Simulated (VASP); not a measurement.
# Potential calculation of AlSi$_{2}$P (part 2 of 2)

Continued. System: AlSi$_{2}$P (interface cell, 8 atoms in the cell). Method: Kohn-Sham DFT of a periodic cell, LDA, VASP PAW LDA potentials, recommended, no spin polarisation (VASP 6.6.1); cutoff 220 eV, 3×2×2 k-mesh, Gaussian smearing of 0.05 eV. 

Geometry of the input (Å; fractional positions):
```
3.8596  0.0000  -0.0000
0.0000  5.4583  0.0000
-0.0000  0.0000  7.7193
Al 0.0000  0.0000  0.0000
Al 0.5000  0.5000  0.2515
P  -0.0000  0.2500  0.2515
P  0.5000  0.7500  0.0000
Si -0.0000  0.0000  0.5029
Si 0.5000  0.5000  0.7515
Si -0.0000  0.2500  0.7515
Si 0.5000  0.7500  0.5029
```

Parts of OUTCAR, continued:
```
 k-point     1 :       0.0000    0.0000    0.0000
  band No.  band energies     occupation
      1      -6.8121      2.00000
      2      -5.3893      2.00000
      3      -4.7251      2.00000
      4      -2.9765      2.00000
      5      -1.5397      2.00000
      6       0.1060      2.00000
      7       0.2769      2.00000
      8       1.5908      2.00000
      9       1.6605      2.00000
     10       2.5317      2.00000
     11       2.6929      2.00000
     12       3.8183      2.00000
     13       4.0097      2.00000
     14       5.1656      2.00000
     15       5.2044      2.00000
     16       5.3055      2.00000
     17       6.0953      0.00000
     18       6.4774      0.00000
     19       7.8000      0.00000
     20       7.9785      0.00000
     21       8.0672      0.00000

 k-point     2 :       0.3333    0.0000    0.0000
  band No.  band energies     occupation
      1      -6.0494      2.00000
      2      -5.0936      2.00000
      3      -3.8850      2.00000
      4      -2.4818      2.00000
      5      -1.8638      2.00000
      6      -0.6870      2.00000
      7      -0.0436      2.00000
      8       1.0758      2.00000
      9       1.6103      2.00000
     10       2.1824      2.00000
     11       2.3399      2.00000
     12       2.3592      2.00000
     13       2.4864      2.00000
     14       3.1372      2.00000
     15       3.5437      2.00000
     16       4.9263      2.00000
     17       6.5463      0.00000
     18       6.7091      0.00000
     19       6.9198      0.00000
     20       7.2395      0.00000
     21       7.5148      0.00000

 k-point     3 :       0.0000    0.5000    0.0000
  band No.  band energies     occupation
      1      -6.0341      2.00000
      2      -6.0011      2.00000
      3      -4.3232      2.00000
      4      -4.3122      2.00000
      5      -1.2517      2.00000
      6      -1.2449      2.00000
      7       1.9036      2.00000
      8       1.9103      2.00000
      9       3.1806      2.00000
     10       3.1877      2.00000
     11       3.3133      2.00000
     12       3.3330      2.00000
     13       4.2208      2.00000
     14       4.2262      2.00000
     15       4.4902      2.00000
     16       4.5108      2.00000
     17       6.3329      0.00000
     18       6.3776      0.00000
     19       7.5237      0.00000
     20       7.5385      0.00000
     21       8.4681      0.00000

 k-point     4 :       0.3333    0.5000    0.0000
  band No.  band energies     occupation
      1      -5.4978      2.00000
      2      -5.4610      2.00000
      3      -3.4699      2.00000
      4      -3.4569      2.00000
      5      -1.0636      2.00000
      6      -1.0554      2.00000
      7      -0.2516      2.00000
      8      -0.2447      2.00000
      9       1.4028      2.00000
     10       1.4092      2.00000
     11       2.4833      2.00000
     12       2.4893      2.00000
     13       3.8012      2.00000
     14       3.8034      2.00000
     15       4.2044      2.00000
     16       4.2141      2.00000
     17       7.3564      0.00000
     18       7.3928      0.00000
     19       8.5812      0.00000
     20       8.5928      0.00000
     21       8.9582      0.00000

 k-point     5 :       0.0000    0.0000    0.5000
  band No.  band energies     occupation
      1      -6.5120      2.00000
      2      -6.1319      2.00000
      3      -4.2169      2.00000
      4      -2.8194      2.00000
      5      -1.6109      2.00000
      6      -0.5496      2.00000
      7       1.1267      2.00000
      8       1.1845      2.00000
      9       2.4894      2.00000
     10       2.7670      2.00000
     11       2.8523      2.00000
     12       3.0098      2.00000
     13       3.5626      2.00000
     14       4.0524      2.00000
     15       4.6006      2.00000
     16       5.1574      2.00000
     17       6.6539      0.00000
     18       6.9179      0.00000
     19       8.4718      0.00000
     20       8.5857      0.00000
     21       8.6673      0.00000

 k-point     6 :       0.3333    0.0000    0.5000
  band No.  band energies     occupation
      1      -5.8191      2.00000
      2      -5.4534      2.00000
      3      -3.8856      2.00000
      4      -2.4333      2.00000
      5      -1.8538      2.00000
      6      -0.5871      2.00000
      7       1.0758      2.00000
      8       1.1498      2.00000
      9       1.4413      2.00000
     10       1.4771      2.00000
     11       1.9737      2.00000
     12       2.1287      2.00000
     13       2.7903      2.00000
     14       2.8800      2.00000
     15       3.5899      2.00000
     16       3.7005      2.00000
     17       6.6154      0.00000
     18       6.7373      0.00000
     19       8.1213      0.00000
     20       8.1611      0.00000
     21       8.7019      0.00000

 k-point     7 :       0.0000    0.5000    0.5000
  band No.  band energies     occupation
      1      -5.9480      2.00000
      2      -5.9093      2.00000
      3      -4.6092      2.00000
      4      -4.5895      2.00000
      5       0.0103      2.00000
      6       0.0256      2.00000
      7       0.4067      2.00000
      8       0.4223      2.00000
      9       3.2785      2.00000
     10       3.3104      2.00000
     11       3.3984      2.00000
     12       3.4237      2.00000
     13       3.9808      2.00000
     14       4.0181      2.00000
     15       4.0658      2.00000
     16       4.0791      2.00000
     17       7.3581      0.00000
     18       7.3654      0.00000
     19       8.1801      0.00000
     20       8.1845      0.00000
     21       8.4512      0.00000

 k-point     8 :       0.3333    0.5000    0.5000
  band No.  band energies     occupation
      1      -5.4360      2.00000
      2      -5.3952      2.00000
      3      -3.7384      2.00000
      4      -3.7184      2.00000
      5      -0.6455      2.00000
      6      -0.6364      2.00000
      7      -0.0450      2.00000
      8      -0.0252      2.00000
      9       1.4784      2.00000
     10       1.4966      2.00000
     11       1.9109      2.00000
     12       1.9197      2.00000
     13       3.5225      2.00000
     14       3.5423      2.00000
     15       4.0180      2.00000
     16       4.0400      2.00000
     17       7.6519      0.00000
     18       7.6853      0.00000
     19       8.1409      0.00000
     20       8.1607      0.00000
     21       9.6669      0.00000

------------------------ aborting loop because EDIFF is reached ----------------------------------------

  FORCE on cell =-STRESS in cart. coord.  units (eV):
  Direction    XX          YY          ZZ          XY          YZ          ZX
  --------------------------------------------------------------------------------------
  -------------------------------------------------------------------------------------
  Total        0.2134044     -3.2476421     -0.8666939      0.0000000     -0.0487650      0.0000000
  in kB        2.1024676    -31.9958826     -8.5386979      0.0000000     -0.4804344      0.0000000
  external PRESSURE =     -12.8107043 kB  Pullay stress =       0.0000000 kB

 VOLUME and BASIS-vectors are now :
 -----------------------------------------------------------------------------
  energy-cutoff  :      220.00
  volume of cell :      162.62
      direct lattice vectors                 reciprocal lattice vectors
     3.859625622  0.000000000  0.000000000     0.259092487  0.000000000  0.000000000
     0.000000000  5.458334900  0.000000000     0.000000000  0.183206054  0.000000000
     0.000000000  0.000000000  7.719324470     0.000000000  0.000000000  0.129545014

 POSITION                                       TOTAL-FORCE (eV/Angst)
 -----------------------------------------------------------------------------------
      0.00000      0.00000      0.00000         0.000000     -0.357038      0.480724
      1.92981      2.72917      1.94121         0.000000     -0.272461     -0.332222
      0.00000      1.36458      1.94121         0.000000     -0.703937      0.407340
      1.92981      4.09375      0.00000         0.000000     -0.658526     -0.307086
      0.00000      0.00000      3.88243         0.000000      0.378688     -0.294604
      1.92981      2.72917      5.80087         0.000000      0.339049      0.210802
      0.00000      1.36458      5.80087         0.000000      0.683985     -0.568297
      1.92981      4.09375      3.88243         0.000000      0.590240      0.403343
 -----------------------------------------------------------------------------------
    total drift:                                0.000000     -0.000056      0.000396

  FREE ENERGIE OF THE ION-ELECTRON SYSTEM (eV)
  ---------------------------------------------------
  free  energy   TOTEN  =       -45.2876539414 eV

  energy  without entropy=      -45.2876539414  energy(sigma->0) =      -45.28765394
```

CONTCAR:
```
AlSi2P
   1.00000000000000
     3.8596256217999998    0.0000000000000000    0.0000000000000000
     0.0000000000000000    5.4583348999999997    0.0000000000000000
     0.0000000000000000    0.0000000000000000    7.7193244698000001
  Al              P               Si
     2     2     4
Direct
     0.0000000000000000    0.0000000000000000    0.0000000000000000
     0.5000000000000000    0.5000000000000000    0.2514744078999982
     0.0000000000000000    0.2500000000000000    0.2514744078999982
     0.5000000000000000    0.7500000000000000    0.0000000000000000
     0.0000000000000000    0.0000000000000000    0.5029488157999964
     0.5000000000000000    0.5000000000000000    0.7514744078999982
     0.0000000000000000    0.2500000000000000    0.7514744078999982
     0.5000000000000000    0.7500000000000000    0.5029488157999964

  0.00000000E+00  0.00000000E+00  0.00000000E+00
  0.00000000E+00  0.00000000E+00  0.00000000E+00
  0.00000000E+00  0.00000000E+00  0.00000000E+00
  0.00000000E+00  0.00000000E+00  0.00000000E+00
  0.00000000E+00  0.00000000E+00  0.00000000E+00
  0.00000000E+00  0.00000000E+00  0.00000000E+00
  0.00000000E+00  0.00000000E+00  0.00000000E+00
  0.00000000E+00  0.00000000E+00  0.00000000E+00
```

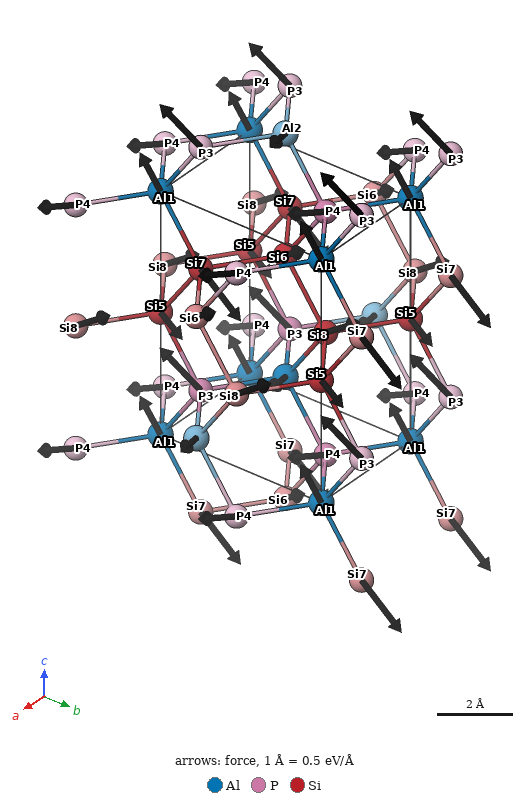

Fig. 1: Forces on the atoms as black arrows (ball-and-stick view of the cell of the calculation, seen at an oblique angle; neighbours outside the cell are drawn fainter; atoms are numbered from 1 in the order of the input). The largest act on Si7 (0.89 eV/Å); P3 (0.81 eV/Å); P4 (0.73 eV/Å); Si8 (0.71 eV/Å), among others. The geometry is not a stationary point of this energy.

Key numbers:

```json
{"quantity": "outcome", "value": "converged"}
{"quantity": "electrons treated", "value": "32"}
{"quantity": "free energy", "value": "−45.2877 eV"}
{"quantity": "Fermi energy of the self-consistent step", "value": "5.540 eV"}
{"quantity": "gap on the k-point mesh", "value": "0.79 eV"}
{"quantity": "largest force (length of the vector)", "value": "0.889 eV/Å"}
{"quantity": "hardware", "value": "2 threads of Intel Xeon @ 2.50GHz (Skylake/Cascade Lake), 64 GiB of memory available, shared host"}
{"quantity": "wall time", "value": "5.2 s (CPU time 8.8 s)"}
{"quantity": "peak memory", "value": "0.12 GiB"}
```

Checking the settings:

A setting needs another look in the VASP run above. ENCUT = 220 eV lies below the default cutoff (ENMAX) of the P potential. An incomplete basis shows most in the stress, where it acts as a false pressure (Pulay stress), and so also in a relaxed cell. The usual choice for stresses is about 1.3 times the largest ENMAX.

The run was repeated with this line in the INCAR, and nothing else changed:

```
ENCUT = 340
```

|  | first run | second run |
| --- | --- | --- |
| pressure (GPa) | -1.28 | -0.92 |
| gap on the k mesh (eV) | 0.79 | 0.78 |
| largest force on an atom (eV/Å) | 0.889 | 0.901 |

With the change the pressure rises by 0.36 GPa. As far as this setting goes, the second run's values are the better ones. The other settings and the input cell are as before, and weren't tested.

Both runs used VASP 6.6.1, the later one in a build with local bug fixes that don't change this comparison. The second took 10 s on one core of an Intel Xeon 6975P-C, on a shared host.

The calculation was started with:

```sh
cat potpaw_LDA.64/Al/POTCAR potpaw_LDA.64/P/POTCAR potpaw_LDA.64/Si/POTCAR > POTCAR
mpirun -np 2 vasp_std > vasp.out
```
